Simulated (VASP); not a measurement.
## Geometry relaxation, with input and output: Ga$_{3}$BAs$_{4}$ (part 3 of 6)

Ga$_{3}$BAs$_{4}$ (8 atoms in the cell); Kohn-Sham DFT of a periodic cell, PBEsol, VASP PAW PBE potentials, recommended, no spin polarisation (VASP 6.6.1); cutoff 200 eV, 7×7×4 k-mesh, Gaussian smearing of 0.02 eV. 

Geometry of the input (Å; fractional positions):
```
0.0000  2.7534  -2.7534
-2.7534  -5.5069  -2.7534
-5.5069  2.7534  2.7534
Ga 0.7500  0.5000  0.2500
Ga 0.0000  0.0000  0.0000
Ga 0.2500  0.5000  0.7500
B  0.5000  -0.0000  0.5000
As 0.9375  0.8750  0.3125
As 0.1875  0.3750  0.0625
As 0.4375  0.8750  0.8125
As 0.6875  0.3750  0.5625
```

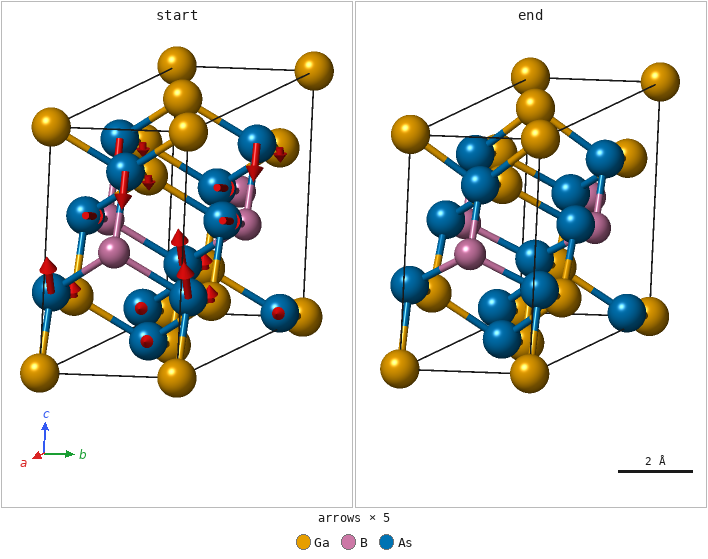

Fig. 1: Before (left) and after (right) the relaxation, at one scale (ball-and-stick view of the cell 2 times as large as that of the calculation, set on its symmetry axes, seen slightly off an axis). The red arrows give the displacements (without the part carried along by the change of the cell), magnified 5 times. After 29 geometry steps the energy has fallen by 368 meV per atom. Largest force component: 2.5 eV/Å at the start, 0.0063 eV/Å at the end. The atom that moves furthest relative to the cell is As8 (0.27 Å). By element the largest moves are As 0.27 Å, Ga 0.11 Å, B 0.01 Å. Cell: a 12.915 → 12.300 Å (−4.8 %), b 3.894 → 3.687 Å (−5.3 %), c 6.745 → 6.428 Å (−4.7 %), β 100.0° → 99.8°. Volume −14.0 %. Among the contacts that change: B4–As8 2.385 → 2.011 Å, B4–As7 2.385 → 2.048 Å, B4–As5 2.385 → 2.139 Å, Ga1–As6 2.385 → 2.306 Å. Among the angles that change: B4–As5–B4 109.5° → 119.0°, As5–B4–As5 109.5° → 119.0°, Ga1–As8–Ga3 109.5° → 100.2°. The space group stays Cm (No. 8). (Atoms are counted from 1 in the order of the input.)

Parts of OUTCAR
```
SYSTEM = Ga3BAs4
   EDIFF = 1E-6
   EDIFFG = -0.01
   ENCUT = 200
   GGA = PS
   IBRION = 2
   ISIF = 3
   ISMEAR = 0
   LASPH = .True.
   LREAL = .False.
   NELM = 60
   NSW = 40
   PREC = Accurate

 ion  position               nearest neighbor table
   1  0.750  0.500  0.250-   5 2.38   6 2.38   8 2.38   6 2.38
   2  0.000  0.000  0.000-   5 2.38   6 2.38   7 2.38   7 2.38
   3  0.250  0.500  0.750-   6 2.38   7 2.38   8 2.38   8 2.38
   4  0.500  0.000  0.500-   5 2.38   7 2.38   8 2.38   5 2.38
   5  0.938  0.875  0.312-   4 2.38   1 2.38   2 2.38   4 2.38
   6  0.188  0.375  0.062-   1 2.38   1 2.38   2 2.38   3 2.38
   7  0.438  0.875  0.812-   2 2.38   2 2.38   3 2.38   4 2.38
   8  0.688  0.375  0.562-   3 2.38   1 2.38   3 2.38   4 2.38

  LATTYP: Found a base centered monoclinic cell.
 ALAT       =    12.9147938012
 B/A-ratio  =     0.3015113446
 C/A-ratio  =     0.5222329679
 COS(beta)  =    -0.1740776560

  Lattice vectors:

 A1 = (  -2.7534432900,  -2.7534432900,  -5.5068865800)
 A2 = (  -2.7534432900,  -5.5068865800,  -2.7534432900)
 A3 = (  -5.5068865800,   2.7534432900,   2.7534432900)

Analysis of symmetry for initial positions (statically):
=====================================================================
 Subroutine PRICEL returns:
 Original cell was already a primitive cell.

 Routine SETGRP: Setting up the symmetry group for a
 base centered monoclinic supercell.

 Subroutine GETGRP returns: Found  2 space group operations
 (whereof  2 operations were pure point group operations)
 out of a pool of  4 trial point group operations.

The static configuration has the point symmetry C_1h.

Analysis of symmetry for dynamics (positions and initial velocities):
=====================================================================
 Subroutine PRICEL returns:
 Original cell was already a primitive cell.

 Routine SETGRP: Setting up the symmetry group for a
 base centered monoclinic supercell.

 Subroutine GETGRP returns: Found  2 space group operations
 (whereof  2 operations were pure point group operations)
 out of a pool of  4 trial point group operations.

The dynamic configuration has the point symmetry C_1h.

 Subroutine INISYM returns: Found  2 space group operations
 (whereof  2 operations are pure point group operations),
 and found     1 'primitive' translations

----------------------------------------------------------------------------------------

                                     Primitive cell

  volume of cell :     167.0007

  direct lattice vectors                    reciprocal lattice vectors
     0.000000000  2.753443290 -2.753443290    -0.045397703  0.136193108 -0.226988514
    -2.753443290 -5.506886580 -2.753443290    -0.090795405 -0.090795405 -0.090795405
    -5.506886580  2.753443290  2.753443290    -0.136193108  0.045397703  0.045397703

  length of vectors
     3.893956844  6.744531096  6.744531096     0.268576431  0.157262255  0.150567146

  position of ions in fractional coordinates (direct lattice)
     0.750000000  0.500000000  0.250000000
     0.000000000  0.000000000  0.000000000
     0.250000000  0.500000000  0.750000000
     0.500000000  0.000000000  0.500000000
     0.937500000  0.875000000  0.312500000
     0.187500000  0.375000000  0.062500000
     0.437500000  0.875000000  0.812500000
     0.687500000  0.375000000  0.562500000

  ion indices of the primitive-cell ions
   primitive index   ion index
                 1           1
                 2           2
                 3           3
                 4           4
                 5           5
                 6           6
                 7           7
                 8           8

----------------------------------------------------------------------------------------

 KPOINTS: k-points

Automatic generation of k-mesh.
 Grid dimensions read from file:
 generate k-points for:    7    7    4

 Generating k-lattice:

  Cartesian coordinates                     Fractional coordinates (reciprocal lattice)
    -0.006485386  0.019456158 -0.032426931     0.142857143 -0.000000000  0.000000000
    -0.012970772 -0.012970772 -0.012970772     0.000000000  0.142857143  0.000000000
    -0.034048277  0.011349426  0.011349426     0.000000000  0.000000000  0.250000000

  Length of vectors
     0.038368062  0.022466036  0.037641787

  Shift w.r.t. Gamma in fractional coordinates (k-lattice)
     0.000000000  0.000000000  0.000000000

 Subroutine IBZKPT returns following result:
 ===========================================

 Found     60 irreducible k-points:

 Following reciprocal coordinates:
            Coordinates               Weight
  0.000000  0.000000  0.000000      1.000000
  0.142857 -0.000000 -0.000000      4.000000
  0.285714 -0.000000 -0.000000      4.000000
  0.428571  0.000000 -0.000000      4.000000
  0.000000  0.142857  0.000000      2.000000
  0.142857  0.142857 -0.000000      4.000000
  0.285714  0.142857 -0.000000      4.000000
  0.428571  0.142857 -0.000000      4.000000
 -0.428571  0.142857  0.000000      4.000000
 -0.285714  0.142857  0.000000      2.000000
  0.000000  0.285714  0.000000      2.000000
  0.142857  0.285714 -0.000000      4.000000
  0.285714  0.285714  0.000000      4.000000
  0.428571  0.285714  0.000000      2.000000
  0.000000  0.428571  0.000000      2.000000
  0.142857  0.428571 -0.000000      2.000000
  0.000000  0.000000  0.250000      2.000000
  0.142857 -0.000000  0.250000      4.000000
  0.285714  0.000000  0.250000      4.000000
  0.428571 -0.000000  0.250000      4.000000
 -0.428571  0.000000  0.250000      4.000000
 -0.285714  0.000000  0.250000      4.000000
 -0.142857  0.000000  0.250000      4.000000
  0.000000  0.142857  0.250000      2.000000
 [... further k-points ...]
   k-points           NKPTS =     60   k-points in BZ     NKDIM =     60   number of bands    NBANDS=     37
   number of dos      NEDOS =    301   number of ions     NIONS =      8
   total plane-waves  NPLWV =  18432
   dimension x,y,z NGX =    18 NGY =   32 NGZ =   32
   dimension x,y,z NGXF=    36 NGYF=   64 NGZF=   64
   ions per type =               3   1   4
   NGX,Y,Z   is equivalent  to a cutoff of   7.68,  7.89,  7.89 a.u.
   NGXF,Y,Z  is equivalent  to a cutoff of  15.37, 15.78, 15.78 a.u.
 SYSTEM =  Ga3BAs4
   PREC   = accura    normal or accurate (medium, high low for compatibility)
   ISTART =      0    job   : 0-new  1-cont  2-samecut
   ICHARG =      2    charge: 1-file 2-atom 10-const
   ISPIN  =      1    spin polarized calculation?
   LNONCOLLINEAR =      F non collinear calculations
   LSORBIT =      F    spin-orbit coupling
   LASPH  =      T    aspherical Exc in radial PAW
   ENCUT  =  200.0 eV  14.70 Ry    3.83 a.u.   4.49  7.78  7.78*2*pi/ulx,y,z
   NELM   =     60;   NELMIN=  2; NELMDL= -5     # of ELM steps
   EDIFF  = 0.1E-05   stopping-criterion for ELM
   LREAL  =      F    real-space projection
   EDIFFG = -.1E-01   stopping-criterion for IOM
   NSW    =     40    number of steps for IOM
   IBRION =      2    ionic relax: 0-MD 1-quasi-New 2-CG
   NFREE  =      1    steps in history (QN), initial steepest desc. (CG)
   ISIF   =      3    stress and relaxation
   ISYM   =      2    0-nonsym 1-usesym 2-fastsym
   POTIM  = 0.5000    time-step for ionic-motion
   TEBEG  =    0.0;   TEEND  =   0.0 temperature during run
   PSTRESS=    0.0 pullay stress
   NELECT =      62.0000    total number of electrons
   NUPDOWN=      -1.0000    fix difference up-down
   EMIN   =  10.00;   EMAX   =-10.00  energy-range for DOS
   EFERMI =   0.00;   METHOD = LEGACY
   ISMEAR =     0;   SIGMA  =   0.02  broadening in eV -4-tet -1-fermi 0-gaus
   EFERMI_NEDOS =   21; number of points for ismear=-14 and -15
   IALGO  =     68    algorithm
   IMIX   =      4    mixing-type and parameters
     AMIX     =   0.40;   BMIX     =  1.00
     AMIX_MAG =   1.60;   BMIX_MAG =  1.00
  volume/ion in A,a.u.               =      20.88       140.87
  Fermi-wavevector in a.u.,A,eV,Ry     =   1.176610  2.223471 18.836062  1.384411
  Thomas-Fermi vector in A             =   2.312971
   LORBIT       =      0    0 simple, 1 ext, 2 COOP (PROOUT), +10 PAW based schemes
   GGA     = PS    functional components
   LHFCALC =     F    Hartree Fock is set to
   AEXX    =    0.0000 exact exchange contribution
   IVDW    =     0    specifies the selected vdW correction
   LEPSILON=     F    determine dielectric tensor
   LRPA    =     F    only Hartree local field effects (RPA)
 conjugate gradient relaxation of ions
 non-spin polarized calculation
 RMM-DIIS sequential band-by-band and
 Gauss-broadening in eV      SIGMA  =   0.02
  energy-cutoff  :      200.00
  volume of cell :      167.00
 maximum number of plane-waves:      1098
 NGX is ok and might be reduce to    18
   NGX =  9   NGY = 15   NGZ = 15

--------------------------------------- Ionic step        1  -------------------------------------------

 number of electron      61.9999992 magnetization

 Free energy of the ion-electron system (eV)
  ---------------------------------------------------
  ext. energy  EPLUGINS =         0.00000000
  ---------------------------------------------------
  free energy    TOTEN  =       -36.20410792 eV

  energy without entropy =      -36.20410792  energy(sigma->0) =      -36.20410792

 E-fermi :   4.1195     XC(G=0):  -9.8502

 val. band max:        3.9920619617   @ k =   0.0000   0.0000   0.0000
 cond. band min:       4.5015410253   @ k =   0.0000   0.0000   0.0000
 fundamental gap:      0.5094790636
 Fermi energy:         4.1194789300

 k-point     1 :       0.0000    0.0000    0.0000
  band No.  band energies     occupation
      1     -11.5257      2.00000
      2     -11.5170      2.00000
      3     -11.4567      2.00000
      4     -11.4256      2.00000
      5     -11.4229      2.00000
      6     -11.4120      2.00000
      7     -11.4007      2.00000
      8     -11.3774      2.00000
      9     -11.3661      2.00000
     10     -11.3608      2.00000
     11     -11.3351      2.00000
     12     -11.3039      2.00000
     13     -11.2993      2.00000
     14     -11.2988      2.00000
     15     -11.2683      2.00000
     16      -9.1501      2.00000
     17      -7.2433      2.00000
     18      -6.9603      2.00000
     19      -6.8503      2.00000
     20      -2.9830      2.00000
     21      -2.5830      2.00000
     22      -2.4853      2.00000
     23       0.4701      2.00000
     24       0.5047      2.00000
     25       1.7280      2.00000
     26       1.7833      2.00000
     27       2.7084      2.00000
     28       2.7170      2.00000
     29       3.9527      2.00000
     30       3.9823      2.00000
     31       3.9921      2.00000
     32       4.5015      0.00000
     33       5.1923      0.00000
     34       6.0146      0.00000
     35       6.1833      0.00000
     36       7.1334      0.00000
     37       7.1995      0.00000

 k-point     2 :       0.1429   -0.0000   -0.0000
  band No.  band energies     occupation
      1     -11.5108      2.00000
      2     -11.4919      2.00000
      3     -11.4539      2.00000
      4     -11.4228      2.00000
      5     -11.4113      2.00000
      6     -11.3896      2.00000
      7     -11.3795      2.00000
      8     -11.3648      2.00000
      9     -11.3494      2.00000
     10     -11.3440      2.00000
     11     -11.3287      2.00000
     12     -11.3054      2.00000
     13     -11.2923      2.00000
     14     -11.2813      2.00000
     15     -11.2639      2.00000
     16      -8.9662      2.00000
     17      -7.1532      2.00000
     18      -6.8942      2.00000
     19      -6.7290      2.00000
     20      -2.8305      2.00000
     21      -2.5992      2.00000
     22      -2.5150      2.00000
     23       0.2345      2.00000
     24       0.3252      2.00000
     25       1.2128      2.00000
     26       1.5597      2.00000
     27       1.7039      2.00000
     28       2.1888      2.00000
     29       2.4349      2.00000
     30       3.4010      2.00000
     31       3.7580      2.00000
     32       5.6445      0.00000
     33       6.2684      0.00000
     34       6.9776      0.00000
     35       7.1044      0.00000
     36       7.4363      0.00000
     37       7.5812      0.00000

 k-point     3 :       0.2857   -0.0000   -0.0000
  band No.  band energies     occupation
      1     -11.5179      2.00000
      2     -11.5012      2.00000
      3     -11.4598      2.00000
      4     -11.4491      2.00000
      5     -11.4005      2.00000
      6     -11.3914      2.00000
      7     -11.3718      2.00000
      8     -11.3671      2.00000
      9     -11.3591      2.00000
     10     -11.3474      2.00000
     11     -11.3325      2.00000
     12     -11.3105      2.00000
     13     -11.3021      2.00000
     14     -11.2923      2.00000
     15     -11.2849      2.00000
     16      -8.4418      2.00000
     17      -6.9074      2.00000
     18      -6.6964      2.00000
     19      -6.5851      2.00000
     20      -2.7598      2.00000
     21      -2.6644      2.00000
     22      -2.5367      2.00000
     23      -0.2614      2.00000
     24      -0.0162      2.00000
     25       0.1622      2.00000
     26       0.3235      2.00000
     27       1.1649      2.00000
     28       1.7038      2.00000
     29       1.8930      2.00000
     30       2.2548      2.00000
     31       3.2009      2.00000
     32       6.1035      0.00000
     33       6.5293      0.00000
     34       7.0878      0.00000
     35       7.4479      0.00000
     36       7.8216      0.00000
     37       8.1851      0.00000

 k-point     4 :       0.4286    0.0000   -0.0000
  band No.  band energies     occupation
      1     -11.5287      2.00000
      2     -11.4988      2.00000
      3     -11.4618      2.00000
      4     -11.4508      2.00000
      5     -11.3957      2.00000
      6     -11.3835      2.00000
      7     -11.3809      2.00000
      8     -11.3618      2.00000
      9     -11.3509      2.00000
     10     -11.3404      2.00000
     11     -11.3249      2.00000
     12     -11.3213      2.00000
     13     -11.3024      2.00000
     14     -11.2923      2.00000
     15     -11.2745      2.00000
     16      -7.6742      2.00000
     17      -6.9022      2.00000
     18      -6.6211      2.00000
     19      -6.5108      2.00000
     20      -2.8632      2.00000
     21      -2.6720      2.00000
     22      -2.5429      2.00000
     23      -1.5144      2.00000
     24      -0.1886      2.00000
     25       0.1060      2.00000
     26       0.3309      2.00000
     27       1.0016      2.00000
     28       1.1435      2.00000
     29       1.4566      2.00000
     30       1.7079      2.00000
     31       2.4632      2.00000
     32       6.1768      0.00000
     33       6.7989      0.00000
     34       7.2768      0.00000
     35       7.4961      0.00000
     36       7.7509      0.00000
     37       8.0442      0.00000

 k-point     5 :       0.0000    0.1429    0.0000
  band No.  band energies     occupation
      1     -11.5379      2.00000
      2     -11.5026      2.00000
      3     -11.4604      2.00000
      4     -11.4192      2.00000
      5     -11.4125      2.00000
      6     -11.4080      2.00000
      7     -11.4015      2.00000
      8     -11.3659      2.00000
      9     -11.3512      2.00000
     10     -11.3443      2.00000
     11     -11.3404      2.00000
     12     -11.3040      2.00000
     13     -11.2940      2.00000
     14     -11.2918      2.00000
     15     -11.2663      2.00000
     16      -9.0878      2.00000
     17      -7.4044      2.00000
     18      -7.0530      2.00000
     19      -6.7217      2.00000
     20      -2.7092      2.00000
     21      -2.6888      2.00000
     22      -2.5844      2.00000
     23       0.4078      2.00000
     24       1.0182      2.00000
     25       1.4416      2.00000
     26       2.1199      2.00000
     27       2.7508      2.00000
     28       2.7613      2.00000
     29       2.9874      2.00000
     30       3.8806      2.00000
     31       3.8937      2.00000
     32       4.7735      0.00000
     33       5.5462      0.00000
     34       5.8044      0.00000
     35       6.3425      0.00000
     36       7.0793      0.00000
     37       7.3442      0.00000

 [... the levels of 18 k-points are left out ...]
```

(Continued in part 4 of 6.)

Time and hardware: the PBEsol cell relaxation behind this (8 atoms in its input) took 12 min on 2 MPI ranks of Intel Xeon Platinum 8559C (Emerald Rapids). Command: `mpirun -np 2 vasp_std > vasp.out`. The host was shared with other jobs.

A closer look at the VASP input:

A setting needs another look in the VASP run above. ENCUT = 200 eV lies below the default cutoff (ENMAX) of the B potential. An incomplete basis shows most in the stress, where it acts as a false pressure (Pulay stress), and so also in a relaxed cell. The usual choice for stresses is about 1.3 times the largest ENMAX.

So the calculation was run again with this line in the INCAR, all else as before:

```
ENCUT = 420
```

|  | first run | second run |
| --- | --- | --- |
| relaxed volume per atom (Å³) | 17.95 | 20.15 |
| relaxed length of the first cell vector (Å) | 3.687 | 3.832 |
| relaxed length of the second cell vector (Å) | 6.420 | 6.658 |
| relaxed length of the third cell vector (Å) | 6.428 | 6.691 |
| gap on the k mesh (eV) | 0.44 | 0.34 |

With the change the relaxed volume per atom grows by 2.20 Å³ (12 %) and the gap falls by 0.10 eV. As far as this setting goes, the second run's values are the better ones. The other settings and the input cell are as before, and weren't tested.

Both runs used VASP 6.6.1, the later one in a build with local bug fixes that don't change this comparison. The second took 55 min on one core of an Intel Xeon Platinum 8375C, on a shared host.
